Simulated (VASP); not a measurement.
Core levels calculation, with input and output: MgB2 (part 2 of 2)

MgB2 (P6/mmm, 18 atoms in the cell); Kohn-Sham DFT of a periodic cell, PBEsol, VASP PAW PBE potentials, recommended, no spin polarisation (VASP 6.6.1); cutoff 300 eV, 7×7×5 k-mesh, methfessel-paxton of 0.1 eV. The structure derives from an entry of the Crystallography Open Database.

Geometry of the input (Å; fractional positions):
```
4.6275  2.6717  0.0000
-4.6275  2.6717  0.0000
0.0000  0.0000  7.0460
Mg 0.0000  0.0000  0.0000
Mg 0.0000  0.0000  0.5000
Mg 0.3333  0.6667  0.0000
Mg 0.3333  0.6667  0.5000
Mg 0.6667  0.3333  0.0000
Mg 0.6667  0.3333  0.5000
B  0.3333  0.3333  0.2500
B  0.3333  0.3333  0.7500
B  0.6667  0.0000  0.2500
B  0.6667  0.0000  0.7500
B  0.0000  0.6667  0.2500
B  0.0000  0.6667  0.7500
B  0.3333  1.0000  0.2500
B  0.3333  1.0000  0.7500
B  0.6667  0.6667  0.2500
B  0.6667  0.6667  0.7500
B  0.0000  0.3333  0.2500
B  0.0000  0.3333  0.7500
```

Parts of OUTCAR, continued
```
 the core state eigenenergies are
   1-  1s  -1284.3907  2s    -89.6405  2p    -57.0135
   2-  1s  -1249.1385  2s    -69.6185  2p    -36.3705
   3-  1s  -1249.1873  2s    -69.6517  2p    -36.4042
   4-  1s  -1249.2095  2s    -69.6814  2p    -36.4336
   5-  1s  -1249.1873  2s    -69.6517  2p    -36.4042
   6-  1s  -1249.2095  2s    -69.6814  2p    -36.4336
   7-  1s   -166.9781
   8-  1s   -166.9781
   9-  1s   -166.9781
  10-  1s   -166.9781
  11-  1s   -166.9781
  12-  1s   -166.9781
  13-  1s   -166.9781
  14-  1s   -166.9781
  15-  1s   -166.9781
  16-  1s   -166.9781
  17-  1s   -166.9781
  18-  1s   -166.9781

 E-fermi :   5.5272     XC(G=0): -11.0782

 val. band max:        5.5200988758   @ k =   0.4286   0.1429   0.4000
 cond. band min:       5.5309937142   @ k =   0.1429   0.1429   0.4000
 fundamental gap:      0.0108948384
 Fermi energy:         5.5272352935

 k-point     1 :       0.0000    0.0000    0.0000
  band No.  band energies     occupation
      1      -7.1890      2.00000
      2      -5.8309      2.00000
      3      -2.4567      2.00000
      4      -2.0720      2.00000
      5      -2.0720      2.00000
      6      -1.8446      2.00000
      7      -1.8446      2.00000
      8      -1.0306      2.00000
      9      -1.0306      2.00000
     10      -0.9250      2.00000
     11      -0.9250      2.00000
     12      -0.7968      2.00000
     13      -0.4658      2.00000
     14      -0.1218      2.00000
     15       0.2104      2.00000
     16       2.2921      2.00000
     17       2.8755      2.00000
     18       2.8755      2.00000
     19       3.3185      2.00000
     20       3.3185      2.00000
     21       5.7466     -0.00816
     22       5.7466     -0.00816
     23       6.1499     -0.00000
     24       6.1499     -0.00000
     25       6.2897     -0.00000
     26       7.0441     -0.00000
     27       7.0441     -0.00000
     28       7.1992     -0.00000
     29       7.1992     -0.00000
     30       7.7780      0.00000
     31       8.9098      0.00000
     32      10.7764      0.00000
     33      10.7776      0.00000
     34      11.5853      0.00000

 k-point     2 :       0.1429    0.0000    0.0000
  band No.  band energies     occupation
      1      -7.0710      2.00000
      2      -5.7233      2.00000
      3      -3.1203      2.00000
      4      -2.5919      2.00000
      5      -2.3277      2.00000
      6      -2.0570      2.00000
      7      -1.9095      2.00000
      8      -1.5619      2.00000
      9      -1.1242      2.00000
     10      -1.0500      2.00000
     11      -0.2054      2.00000
     12      -0.1230      2.00000
     13       0.3166      2.00000
     14       0.5671      2.00000
     15       0.9806      2.00000
     16       1.9863      2.00000
     17       2.3064      2.00000
     18       2.4110      2.00000
     19       3.7157      2.00000
     20       4.1397      2.00000
     21       5.1546      2.00000
     22       5.4279      2.04894
     23       5.6096      0.00847
     24       5.8178     -0.00031
     25       6.1201     -0.00000
     26       6.3459     -0.00000
     27       6.4872     -0.00000
     28       7.8393      0.00000
     29       8.1393      0.00000
     30       8.1798      0.00000
     31       9.3809      0.00000
     32      10.2743      0.00000
     33      10.6093      0.00000
     34      11.3672      0.00000

 k-point     3 :       0.2857    0.0000    0.0000
  band No.  band energies     occupation
      1      -6.7190      2.00000
      2      -5.4014      2.00000
      3      -4.2973      2.00000
      4      -3.1689      2.00000
      5      -3.0054      2.00000
      6      -2.4104      2.00000
      7      -1.9502      2.00000
      8      -1.8073      2.00000
      9      -1.4104      2.00000
     10      -0.1112      2.00000
     11       0.7474      2.00000
     12       0.7971      2.00000
     13       0.9227      2.00000
     14       1.5388      2.00000
     15       1.7778      2.00000
     16       1.8119      2.00000
     17       2.3113      2.00000
     18       2.7685      2.00000
     19       3.7858      2.00000
     20       3.8802      2.00000
     21       4.4394      2.00000
     22       4.5606      2.00000
     23       4.9354      2.00000
     24       5.1051      2.00000
     25       5.3903      2.06565
     26       5.8251     -0.00021
     27       6.9412     -0.00000
     28       8.1631      0.00000
     29       9.2006      0.00000
     30       9.3760      0.00000
     31       9.3902      0.00000
     32      10.2395      0.00000
     33      10.4665      0.00000
     34      10.6354      0.00000

 k-point     4 :       0.4286   -0.0000    0.0000
  band No.  band energies     occupation
      1      -6.1445      2.00000
      2      -5.3027      2.00000
      3      -4.8714      2.00000
      4      -4.1067      2.00000
      5      -3.2133      2.00000
      6      -2.5959      2.00000
      7      -2.1450      2.00000
      8      -1.6069      2.00000
      9      -1.1922      2.00000
     10      -0.2691      2.00000
     11       1.0581      2.00000
     12       1.5812      2.00000
     13       1.8676      2.00000
     14       2.1080      2.00000
     15       2.4736      2.00000
     16       2.6459      2.00000
     17       2.9651      2.00000
     18       3.1256      2.00000
     19       3.2814      2.00000
     20       3.3751      2.00000
     21       3.3752      2.00000
     22       3.7430      2.00000
     23       3.8347      2.00000
     24       4.1454      2.00000
     25       5.5644      0.41686
     26       6.8843     -0.00000
     27       7.5475      0.00000
     28       8.2545      0.00000
     29       8.4152      0.00000
     30       8.5931      0.00000
     31       9.2467      0.00000
     32      10.4027      0.00000
     33      10.7283      0.00000
     34      11.0359      0.00000

 k-point     5 :       0.1429    0.1429    0.0000
  band No.  band energies     occupation
      1      -6.8359      2.00000
      2      -5.5086      2.00000
      3      -3.7235      2.00000
      4      -3.5453      2.00000
      5      -2.6091      2.00000
      6      -2.4936      2.00000
      7      -2.0244      2.00000
      8      -1.2798      2.00000
      9      -1.2033      2.00000
     10      -0.3725      2.00000
     11      -0.3492      2.00000
     12       0.9766      2.00000
     13       1.2225      2.00000
     14       1.3695      2.00000
     15       1.5386      2.00000
     16       1.6318      2.00000
     17       1.8166      2.00000
     18       2.6490      2.00000
     19       4.1295      2.00000
     20       4.4357      2.00000
     21       4.4886      2.00000
     22       4.6689      2.00000
     23       5.0097      2.00000
     24       5.3707      2.04934
     25       5.5601      0.47553
     26       5.6458     -0.07042
     27       6.7994     -0.00000
     28       8.5809      0.00000
     29       8.6193      0.00000
     30       8.9619      0.00000
     31       9.7541      0.00000
     32      10.0035      0.00000
     33      11.0989      0.00000
     34      11.7015      0.00000

 [... the levels of 18 k-points are left out ...]

 k-point    24 :       0.2857    0.2857    0.4000
  band No.  band energies     occupation
      1      -5.5066      2.00000
      2      -5.0942      2.00000
      3      -4.7395      2.00000
      4      -4.5607      2.00000
      5      -4.3495      2.00000
      6      -4.2164      2.00000
      7      -0.0908      2.00000
      8      -0.0559      2.00000
      9       0.2128      2.00000
     10       0.2433      2.00000
     11       0.4856      2.00000
     12       1.1169      2.00000
     13       1.4346      2.00000
     14       1.4451      2.00000
     15       1.6267      2.00000
     16       1.7635      2.00000
     17       2.4692      2.00000
     18       2.6181      2.00000
     19       3.3692      2.00000
     20       3.4716      2.00000
     21       3.5105      2.00000
     22       3.5847      2.00000
     23       4.0072      2.00000
     24       4.1229      2.00000
     25       6.8219     -0.00000
     26       6.8568     -0.00000
     27       7.8985      0.00000
     28       7.9705      0.00000
     29       8.3662      0.00000
     30       9.2921      0.00000
     31       9.8964      0.00000
     32      10.2351      0.00000
     33      10.2925      0.00000
     34      10.6429      0.00000

------------------------ aborting loop because EDIFF is reached ----------------------------------------

  FORCE on cell =-STRESS in cart. coord.  units (eV):
  Direction    XX          YY          ZZ          XY          YZ          ZX
  --------------------------------------------------------------------------------------
  -------------------------------------------------------------------------------------
  Total       -7.5398211     -7.5398211    -10.9070316      0.0000000     -0.0000000     -0.0000000
  in kB      -69.3372737    -69.3372737   -100.3026233      0.0000000     -0.0000000     -0.0000000
  external PRESSURE =     -79.6590569 kB  Pullay stress =       0.0000000 kB

 VOLUME and BASIS-vectors are now :
 -----------------------------------------------------------------------------
  energy-cutoff  :      300.00
  volume of cell :      174.22
      direct lattice vectors                 reciprocal lattice vectors
     4.627500000  2.671688371  0.000000000     0.108049703  0.187147575  0.000000000
    -4.627500000  2.671688371  0.000000000    -0.108049703  0.187147575  0.000000000
     0.000000000  0.000000000  7.046000000     0.000000000  0.000000000  0.141924496

 POSITION                                       TOTAL-FORCE (eV/Angst)
 -----------------------------------------------------------------------------------
      0.00000      0.00000      0.00000         0.000000      0.000000      0.000000
      0.00000      0.00000      3.52300         0.000000      0.000000      0.000000
     -1.54250      2.67169      0.00000         0.000000      0.000000      0.000000
     -1.54250      2.67169      3.52300         0.000000      0.000000      0.000000
      1.54250      2.67169      0.00000         0.000000      0.000000      0.000000
      1.54250      2.67169      3.52300         0.000000      0.000000      0.000000
     -0.00000      1.78113      1.76150         0.000000     -0.192953     -0.276456
     -0.00000      1.78113      5.28450         0.000000     -0.192953      0.276456
      3.08500      1.78113      1.76150         0.167102      0.096477     -0.276456
      3.08500      1.78113      5.28450         0.167102      0.096477      0.276456
     -3.08500      1.78113      1.76150        -0.167102      0.096477     -0.276456
     -3.08500      1.78113      5.28450        -0.167102      0.096477      0.276456
      1.54250      0.89056      1.76150        -0.167102     -0.096477     -0.276456
      1.54250      0.89056      5.28450        -0.167102     -0.096477      0.276456
      0.00000      3.56225      1.76150         0.000000      0.192953     -0.276456
      0.00000      3.56225      5.28450         0.000000      0.192953      0.276456
     -1.54250      0.89056      1.76150         0.167102     -0.096477     -0.276456
     -1.54250      0.89056      5.28450         0.167102     -0.096477      0.276456
 -----------------------------------------------------------------------------------
    total drift:                                0.000000      0.000000     -0.000000

  FREE ENERGIE OF THE ION-ELECTRON SYSTEM (eV)
  ---------------------------------------------------
  free  energy   TOTEN  =       -93.6049212463 eV

  energy  without entropy=      -93.5981116500  energy(sigma->0) =      -93.60265138
```

CONTCAR
```
MgB2
   1.00000000000000
     4.6275000000000004    2.6716883710000001    0.0000000000000000
    -4.6275000000000004    2.6716883710000001    0.0000000000000000
     0.0000000000000000    0.0000000000000000    7.0460000000000003
  Mg              Mg              B
     1     5    12
Direct
     0.0000000000000000    0.0000000000000000    0.0000000000000000
     0.0000000000000000    0.0000000000000000    0.5000000000000000
     0.3333333332999970    0.6666666667000030    0.0000000000000000
     0.3333333332999970    0.6666666667000030    0.5000000000000000
     0.6666666667000030    0.3333333332999970    0.0000000000000000
     0.6666666667000030    0.3333333332999970    0.5000000000000000
     0.3333333332999970    0.3333333333999988    0.2500000000000000
     0.3333333332999970    0.3333333333999988    0.7500000000000000
     0.6666666667000030    0.0000000000000000    0.2500000000000000
     0.6666666667000030    0.0000000000000000    0.7500000000000000
     0.0000000000000000    0.6666666667000030    0.2500000000000000
     0.0000000000000000    0.6666666667000030    0.7500000000000000
     0.3333333332999970    0.0000000000000000    0.2500000000000000
     0.3333333332999970    0.0000000000000000    0.7500000000000000
     0.6666666667000030    0.6666666666000012    0.2500000000000000
     0.6666666667000030    0.6666666666000012    0.7500000000000000
     0.0000000000000000    0.3333333332999970    0.2500000000000000
     0.0000000000000000    0.3333333332999970    0.7500000000000000

  0.00000000E+00  0.00000000E+00  0.00000000E+00
  0.00000000E+00  0.00000000E+00  0.00000000E+00
  0.00000000E+00  0.00000000E+00  0.00000000E+00
  0.00000000E+00  0.00000000E+00  0.00000000E+00
  0.00000000E+00  0.00000000E+00  0.00000000E+00
  0.00000000E+00  0.00000000E+00  0.00000000E+00
  0.00000000E+00  0.00000000E+00  0.00000000E+00
  0.00000000E+00  0.00000000E+00  0.00000000E+00
  0.00000000E+00  0.00000000E+00  0.00000000E+00
  0.00000000E+00  0.00000000E+00  0.00000000E+00
  0.00000000E+00  0.00000000E+00  0.00000000E+00
  0.00000000E+00  0.00000000E+00  0.00000000E+00
  0.00000000E+00  0.00000000E+00  0.00000000E+00
  0.00000000E+00  0.00000000E+00  0.00000000E+00
  0.00000000E+00  0.00000000E+00  0.00000000E+00
  0.00000000E+00  0.00000000E+00  0.00000000E+00
  0.00000000E+00  0.00000000E+00  0.00000000E+00
  0.00000000E+00  0.00000000E+00  0.00000000E+00
```

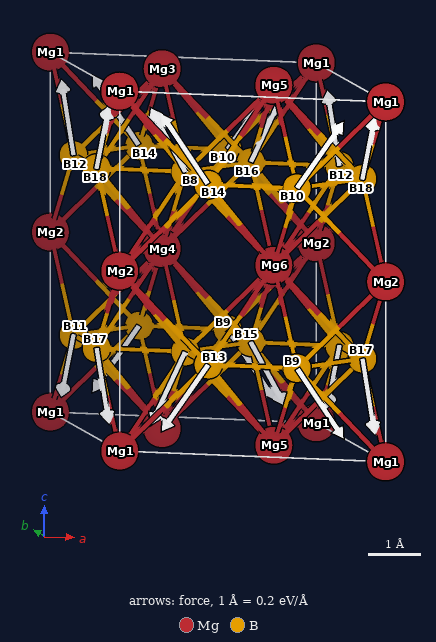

Fig. 1: Forces on the atoms as white arrows (ball-and-stick view of the cell of the calculation, seen slightly off an axis; atoms are numbered from 1 in the order of the input). The largest act on all 12 B atoms (0.34 eV/Å). The geometry is not a stationary point of this energy.

Summary

| quantity | value |
| --- | --- |
| outcome | converged |
| space group (tolerance 0.01 Å) | P6/mmm (191) |
| electrons treated | 49 |
| free energy | −93.6049 eV |
| Fermi energy of the self-consistent step | 5.527 eV |
| gap on the k-point mesh | none (metallic) |
| pressure | −7.97 GPa |
| largest force (length of the vector) | 0.337 eV/Å |
| hardware | 4 threads of Intel Xeon (Granite Rapids), 64 GiB of memory available, shared host |
| wall time | 14 s (CPU time 50 s) |
| peak memory | 0.2 GiB |

Notes

The cell is under a tension of 8.0 GPa at this level, so it is not at its volume of zero pressure.

Refining the calculation:

There is a fault in the input of the VASP run above. ENCUT = 300 eV lies below the default cutoff (ENMAX) of the B potential. An incomplete basis shows most in the stress, where it acts as a false pressure (Pulay stress), and so also in a relaxed cell. The usual choice for stresses is about 1.3 times the largest ENMAX.

The run was repeated with this line in the INCAR, and nothing else changed:

```
ENCUT = 420
```

|  | first run | second run |
| --- | --- | --- |
| pressure (GPa) | -7.97 | -6.42 |
| largest force on an atom (eV/Å) | 0.337 | 0.338 |

With the change the pressure rises by 1.55 GPa. As far as this setting goes, the second run's values are the better ones. The other settings and the input cell are as before, and weren't tested.

Both runs used VASP 6.6.1, the later one in a build with local bug fixes that don't change this comparison. The second took 81 s on one core of an Intel Xeon 6975P-C, on a shared host.

The run was launched with:

```sh
cat potpaw_PBE.64/Mg/POTCAR potpaw_PBE.64/Mg/POTCAR potpaw_PBE.64/B/POTCAR > POTCAR
mpirun -np 4 vasp_std > vasp.out
```
